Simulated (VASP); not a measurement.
# Run report: SbW$_{2}$, geometry relaxation (part 2 of 2)

SbW$_{2}$ (3 atoms in the cell); Kohn-Sham DFT of a periodic cell, optB88-vdW, VASP PAW PBE potentials, recommended, no spin polarisation (VASP 6.6.1); cutoff 600 eV, 7×7×7 k-mesh, fermi-dirac of 0.05 eV. The structure was built on a prototype by a generator; it need not be a known phase. It belongs to a series of runs on one base structure; here: xc = optB88-vdW.

Geometry of the input (Å; fractional positions):
```
0.0000  3.1330  3.1330
3.1330  0.0000  3.1330
3.1330  3.1330  0.0000
Sb 0.5000  0.5000  0.5000
W  0.2500  0.2500  0.2500
W  0.7500  0.7500  0.7500
```

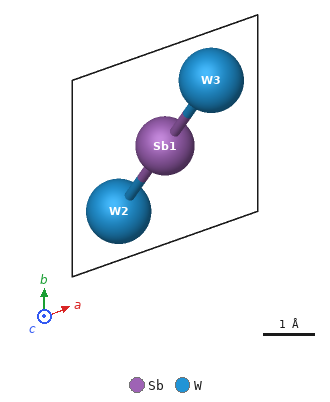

Fig. 1: The geometry at step 1, counting from 0 (ball-and-stick view of the cell of the calculation, along the c axis; atoms are numbered from 1 in the order of the input).

Parts of OUTCAR, continued:
```
  FORCE on cell =-STRESS in cart. coord.  units (eV):
  Direction    XX          YY          ZZ          XY          YZ          ZX
  --------------------------------------------------------------------------------------
  Ewald    -981.89347  -981.89347  -981.89347     0.00000    -0.00000     0.00000
  Hartree   262.86123   262.86123   262.86123     0.00000     0.00000     0.00000
  E(xc)    -155.73867  -155.73867  -155.73867     0.00000     0.00000     0.00000
  Local     116.94540   116.94540   116.94540    -0.00000    -0.00000    -0.00000
  n-local    71.60125    74.36510    74.32536    -1.92169     1.97739    -2.21716
  augment   116.55766   116.55766   116.55766     0.00000     0.00000     0.00000
  Kinetic   389.21408   390.86802   392.72056    -0.60815     0.79051    -0.65072
  Fock        0.00000     0.00000     0.00000     0.00000     0.00000     0.00000
  -------------------------------------------------------------------------------------
  Total        0.2918596      0.2918596      0.2918596      0.0000000     -0.0000000     -0.0000000
  in kB        7.6027253      7.6027253      7.6027253      0.0000000     -0.0000000     -0.0000000
  external PRESSURE =       7.6027253 kB  Pullay stress =       0.0000000 kB

 VOLUME and BASIS-vectors are now :
 -----------------------------------------------------------------------------
  energy-cutoff  :      600.00
  volume of cell :       61.51
      direct lattice vectors                 reciprocal lattice vectors
     0.000000000  3.133010000  3.133010000    -0.159590937  0.159590937  0.159590937
     3.133010000  0.000000000  3.133010000     0.159590937 -0.159590937  0.159590937
     3.133010000  3.133010000  0.000000000     0.159590937  0.159590937 -0.159590937

 POSITION                                       TOTAL-FORCE (eV/Angst)
 -----------------------------------------------------------------------------------
      3.13301      3.13301      3.13301         0.000000     -0.000000     -0.000000
      1.56651      1.56651      1.56651         0.000000      0.000000      0.000000
      4.69951      4.69951      4.69951        -0.000000     -0.000000     -0.000000
 -----------------------------------------------------------------------------------
    total drift:                                0.000000      0.000000      0.000000

  FREE ENERGIE OF THE ION-ELECTRON SYSTEM (eV)
  ---------------------------------------------------
  free  energy   TOTEN  =       -16.9286066122 eV

  energy  without entropy=      -16.8927485546  energy(sigma->0) =      -16.91067758

Total vdW correction in eV:      4.6499152

--------------------------------------- Ionic step        2  -------------------------------------------

 number of electron      33.0000003 magnetization

------------------------ aborting loop because EDIFF is reached ----------------------------------------

  FORCE on cell =-STRESS in cart. coord.  units (eV):
  Direction    XX          YY          ZZ          XY          YZ          ZX
  --------------------------------------------------------------------------------------
  Ewald    -977.30661  -977.30661  -977.30661    -0.00000    -0.00000    -0.00000
  Hartree   264.77158   264.77158   264.77158     0.00000     0.00000     0.00000
  E(xc)    -155.52620  -155.52620  -155.52620     0.00000     0.00000     0.00000
  Local     113.09615   113.09615   113.09615    -0.00000    -0.00000    -0.00000
  n-local    70.94263    73.66271    73.65307    -1.89634     1.97132    -2.20503
  augment   116.61581   116.61581   116.61581     0.00000     0.00000     0.00000
  Kinetic   388.51607   390.17036   392.05403    -0.60913     0.78100    -0.62113
  Fock        0.00000     0.00000     0.00000     0.00000     0.00000     0.00000
  -------------------------------------------------------------------------------------
  Total       -0.6264149     -0.6264149     -0.6264149     -0.0000000     -0.0000000      0.0000000
  in kB      -16.0900254    -16.0900254    -16.0900254     -0.0000000     -0.0000000      0.0000000
  external PRESSURE =     -16.0900254 kB  Pullay stress =       0.0000000 kB

 VOLUME and BASIS-vectors are now :
 -----------------------------------------------------------------------------
  energy-cutoff  :      600.00
  volume of cell :       62.38
      direct lattice vectors                 reciprocal lattice vectors
     0.000000000  3.147714348  3.147714348    -0.158845418  0.158845418  0.158845418
     3.147714348 -0.000000000  3.147714348     0.158845418 -0.158845418  0.158845418
     3.147714348  3.147714348  0.000000000     0.158845418  0.158845418 -0.158845418

 POSITION                                       TOTAL-FORCE (eV/Angst)
 -----------------------------------------------------------------------------------
      3.14771      3.14771      3.14771        -0.000000      0.000000     -0.000000
      1.57386      1.57386      1.57386         0.000000     -0.000000     -0.000000
      4.72157      4.72157      4.72157        -0.000000      0.000000      0.000000
 -----------------------------------------------------------------------------------
    total drift:                                0.000000      0.000000      0.000000

  FREE ENERGIE OF THE ION-ELECTRON SYSTEM (eV)
  ---------------------------------------------------
  free  energy   TOTEN  =       -16.9261361852 eV

  energy  without entropy=      -16.8893681610  energy(sigma->0) =      -16.90775217

Total vdW correction in eV:      4.6817117

--------------------------------------- Ionic step        3  -------------------------------------------

 number of electron      33.0000002 magnetization

 Free energy of the ion-electron system (eV)
  ---------------------------------------------------
  Ewald energy   TEWEN  =     -2941.44780489
  -Hartree energ DENC   =      -790.31626650
  -exchange      EXHF   =         0.00000000
  -V(xc)+E(xc)   XCENC  =        65.27657319
  PAW double counting   =      4591.68514723    -4500.05214315
  entropy T*S    EENTRO =        -0.03613610
  eigenvalues    EBANDS =      -516.37476417
  Solvation  Ediel_sol  =         0.00000000
  ext. energy  EPLUGINS =         0.00000000
  ---------------------------------------------------
  free energy    TOTEN  =       -16.92921801 eV

  energy without entropy =      -16.89308191  energy(sigma->0) =      -16.91114996

 E-fermi :   9.1841     XC(G=0): -11.7055     alpha+bet :-15.1482

 val. band max:        9.1674725465   @ k =  -0.4286   0.1429   0.0000
 cond. band min:       9.1873109251   @ k =   0.2857   0.2857   0.0000
 fundamental gap:      0.0198383785
 Fermi energy:         9.1841399214

 k-point     1 :       0.0000    0.0000    0.0000
  band No.  band energies     occupation
      1     -64.9143      2.00000
      2     -64.8849      2.00000
      3     -29.1960      2.00000
      4     -29.1960      2.00000
      5     -29.1960      2.00000
      6     -29.0118      2.00000
      7     -29.0118      2.00000
      8     -29.0118      2.00000
      9      -3.0030      2.00000
     10       4.1992      2.00000
     11       4.1992      2.00000
     12       4.1992      2.00000
     13       6.1909      2.00000
     14       6.1909      2.00000
     15       9.9641      0.00000
     16      10.8079      0.00000
     17      10.8079      0.00000
     18      10.8079      0.00000
     19      12.6291      0.00000
     20      12.6293      0.00000

 k-point     2 :       0.1429    0.0000    0.0000
  band No.  band energies     occupation
      1     -64.9128      2.00000
      2     -64.8863      2.00000
      3     -29.1902      2.00000
      4     -29.1875      2.00000
      5     -29.1875      2.00000
      6     -29.0230      2.00000
      7     -29.0215      2.00000
      8     -29.0215      2.00000
      9      -2.7995      2.00000
     10       3.9661      2.00000
     11       4.3290      2.00000
     12       4.3290      2.00000
     13       6.3477      2.00000
     14       6.3477      2.00000
     15      10.1694      0.00000
     16      10.4719      0.00000
     17      10.4719      0.00000
     18      10.6294      0.00000
     19      11.5070      0.00000
     20      11.5109      0.00000

 k-point     3 :       0.2857    0.0000    0.0000
  band No.  band energies     occupation
      1     -64.9087      2.00000
      2     -64.8903      2.00000
      3     -29.1715      2.00000
      4     -29.1634      2.00000
      5     -29.1634      2.00000
      6     -29.0538      2.00000
      7     -29.0482      2.00000
      8     -29.0482      2.00000
      9      -2.2829      2.00000
     10       3.5154      2.00000
     11       4.6586      2.00000
     12       4.6586      2.00000
     13       6.8205      2.00000
     14       6.8205      2.00000
     15       9.0368      1.90028
     16       9.6647      0.00013
     17       9.6647      0.00013
     18       9.9025      0.00000
     19      10.1452      0.00000
     20      10.1452      0.00000

 k-point     4 :       0.4286    0.0000    0.0000
  band No.  band energies     occupation
      1     -64.9027      2.00000
      2     -64.8961      2.00000
      3     -29.1392      2.00000
      4     -29.1279      2.00000
      5     -29.1279      2.00000
      6     -29.0958      2.00000
      7     -29.0859      2.00000
      8     -29.0859      2.00000
      9      -1.7816      2.00000
     10       3.1588      2.00000
     11       4.9814      2.00000
     12       4.9814      2.00000
     13       7.5438      2.00000
     14       7.5438      2.00000
     15       8.3367      2.00000
     16       8.5946      1.99998
     17       8.9597      1.97779
     18       8.9597      1.97779
     19       9.0013      1.94971
     20       9.0013      1.94971

 k-point     5 :       0.1429    0.1429    0.0000
  band No.  band energies     occupation
      1     -64.9124      2.00000
      2     -64.8867      2.00000
      3     -29.2027      2.00000
      4     -29.2027      2.00000
      5     -29.1538      2.00000
      6     -29.0603      2.00000
      7     -29.0069      2.00000
      8     -29.0069      2.00000
      9      -2.7332      2.00000
     10       3.7430      2.00000
     11       4.4664      2.00000
     12       4.4664      2.00000
     13       6.2829      2.00000
     14       6.4636      2.00000
     15      10.1100      0.00000
     16      10.1100      0.00000
     17      10.1282      0.00000
     18      10.8030      0.00000
     19      10.9186      0.00000
     20      12.9387      0.00000

 [... the levels of 14 k-points are left out ...]

 k-point    20 :      -0.2857    0.4286    0.1429
  band No.  band energies     occupation
      1     -64.9000      2.00000
      2     -64.8987      2.00000
      3     -29.2512      2.00000
      4     -29.2314      2.00000
      5     -29.1386      2.00000
      6     -29.0814      2.00000
      7     -28.9913      2.00000
      8     -28.9765      2.00000
      9      -1.3181      2.00000
     10       3.3409      2.00000
     11       3.8606      2.00000
     12       5.7119      2.00000
     13       6.5950      2.00000
     14       7.3167      2.00000
     15       7.4303      2.00000
     16       8.7713      1.99948
     17       8.9451      1.98338
     18       9.5845      0.00067
     19       9.7449      0.00003
     20      10.0964      0.00000

------------------------ aborting loop because EDIFF is reached ----------------------------------------

  FORCE on cell =-STRESS in cart. coord.  units (eV):
  Direction    XX          YY          ZZ          XY          YZ          ZX
  --------------------------------------------------------------------------------------
  Ewald    -980.48313  -980.48313  -980.48313     0.00000     0.00000     0.00000
  Hartree   263.44926   263.44926   263.44926     0.00000     0.00000     0.00000
  E(xc)    -155.67242  -155.67242  -155.67242     0.00000     0.00000     0.00000
  Local     115.76576   115.76576   115.76576    -0.00000    -0.00000    -0.00000
  n-local    71.39018    74.14007    74.11013    -1.91383     1.97511    -2.21308
  augment   116.57778   116.57778   116.57778     0.00000     0.00000     0.00000
  Kinetic   388.99869   390.65233   392.51584    -0.60863     0.78714    -0.64142
  Fock        0.00000     0.00000     0.00000     0.00000     0.00000     0.00000
  -------------------------------------------------------------------------------------
  Total        0.0054828      0.0054828      0.0054828     -0.0000000     -0.0000000      0.0000000
  in kB        0.1422075      0.1422075      0.1422075     -0.0000000     -0.0000000      0.0000000
  external PRESSURE =       0.1422075 kB  Pullay stress =       0.0000000 kB

 VOLUME and BASIS-vectors are now :
 -----------------------------------------------------------------------------
  energy-cutoff  :      600.00
  volume of cell :       61.77
      direct lattice vectors                 reciprocal lattice vectors
     0.000000000  3.137516553  3.137516553    -0.159361709  0.159361709  0.159361709
     3.137516553 -0.000000000  3.137516553     0.159361709 -0.159361709  0.159361709
     3.137516553  3.137516553  0.000000000     0.159361709  0.159361709 -0.159361709

 POSITION                                       TOTAL-FORCE (eV/Angst)
 -----------------------------------------------------------------------------------
      3.13752      3.13752      3.13752        -0.000000     -0.000000      0.000000
      1.56876      1.56876      1.56876         0.000000      0.000000     -0.000000
      4.70627      4.70627      4.70627        -0.000000      0.000000      0.000000
 -----------------------------------------------------------------------------------
    total drift:                                0.000000      0.000000      0.000000

  FREE ENERGIE OF THE ION-ELECTRON SYSTEM (eV)
  ---------------------------------------------------
  free  energy   TOTEN  =       -16.9292180066 eV

  energy  without entropy=      -16.8930819080  energy(sigma->0) =      -16.91114996

Total vdW correction in eV:      4.6596691

 reached required accuracy - stopping structural energy minimisation
```

CONTCAR:
```
SbW2
   1.00000000000000
     0.0000000000000000    3.1375165529870288    3.1375165529870288
     3.1375165529870288   -0.0000000000000000    3.1375165529870288
     3.1375165529870288    3.1375165529870288    0.0000000000000000
  Sb              W
     1     2
Direct
     0.5000000000000000    0.5000000000000000    0.5000000000000000
     0.2500000000000000    0.2500000000000000    0.2500000000000000
     0.7500000000000000    0.7500000000000000    0.7500000000000000

  0.00000000E+00  0.00000000E+00  0.00000000E+00
  0.00000000E+00  0.00000000E+00  0.00000000E+00
  0.00000000E+00  0.00000000E+00  0.00000000E+00
```

Trajectory as extended XYZ (Å, eV, eV/Å), 3 frames, from step=0 to step=2:
```
3
Lattice="0.0000 3.1330 3.1330 3.1330 0.0000 3.1330 3.1330 3.1330 0.0000" Properties=species:S:1:pos:R:3:forces:R:3 step=0 energy=-16.92861
Sb    3.1330    3.1330    3.1330    0.0000   0.0000   0.0000
W     1.5665    1.5665    1.5665    0.0000   0.0000   0.0000
W     4.6995    4.6995    4.6995    0.0000   0.0000   0.0000
3
Lattice="0.0000 3.1477 3.1477 3.1477 -0.0000 3.1477 3.1477 3.1477 0.0000" Properties=species:S:1:pos:R:3:forces:R:3 step=1 energy=-16.92614
Sb    3.1477    3.1477    3.1477    0.0000   0.0000   0.0000
W     1.5739    1.5739    1.5739    0.0000   0.0000   0.0000
W     4.7216    4.7216    4.7216    0.0000   0.0000   0.0000
3
Lattice="0.0000 3.1375 3.1375 3.1375 -0.0000 3.1375 3.1375 3.1375 0.0000" Properties=species:S:1:pos:R:3:forces:R:3 step=2 energy=-16.92922
Sb    3.1375    3.1375    3.1375    0.0000   0.0000   0.0000
W     1.5688    1.5688    1.5688    0.0000   0.0000   0.0000
W     4.7063    4.7063    4.7063    0.0000   0.0000   0.0000
```

Results in brief:

| quantity | value |
| --- | --- |
| outcome | converged |
| space group (tolerance 0.01 Å) | Fm-3m (225) |
| electrons treated | 33 |
| free energy | −16.9292 eV |
| Fermi energy | 9.184 eV |
| gap on the k-point mesh | none (metallic) |
| pressure | 0.01 GPa |
| final volume | 61.77 Å³ |
| largest force (length of the vector) at the end | under 0.001 eV/Å |
| final cell | a = 4.437 Å, b = 4.437 Å, c = 4.437 Å, α = 60.00°, β = 60.00°, γ = 60.00° |
| hardware | 1 thread of Intel Xeon (Granite Rapids), 64 GiB of memory available, shared host |
| wall time | 3 min |
| peak memory | 0.48 GiB |

Remarks:

Spin–orbit coupling is left out, which matters for W.

Checking the settings:

There is a warning in the output of the VASP run above:

```
Your highest band is occupied at some k-points! Unless you are
performing a calculation for an insulator or semiconductor, without
unoccupied bands, you have included TOO FEW BANDS!! Please increase
the parameter NBANDS in file INCAR to ensure that the highest band
is unoccupied at all k-points. It is always recommended to include
a few unoccupied bands to accelerate the convergence of
molecular-dynamics runs (even for insulators or semiconductors),
since the presence of unoccupied bands improves wavefunction
prediction and helps to suppress 'band-crossings'.
```

With 20 bands the highest one wasn't always empty. A run without an empty band can't tell whether further states should be occupied, and if they should, its results are off.

So the calculation was run again with this line in the INCAR, and nothing else changed:

```
NBANDS = 28
```

The warning no longer appears.

|  | first run | second run |
| --- | --- | --- |
| energy per atom, σ → 0 (eV) | -5.6370 | -5.6370 |
| relaxed volume per atom (Å³) | 20.59 | 20.59 |
| relaxed length of the first cell vector (Å) | 4.437 | 4.437 |

Here the values hardly move, which could only be known by checking.

Both runs used VASP 6.6.1, the later one in a build with local bug fixes. The second took 14 min on one core of an Intel Xeon 6975P-C, on a shared host.

Launch command:

```sh
cat potpaw_PBE.64/Sb/POTCAR potpaw_PBE.64/W_sv/POTCAR > POTCAR
mpirun -np 1 vasp_std > vasp.out
```
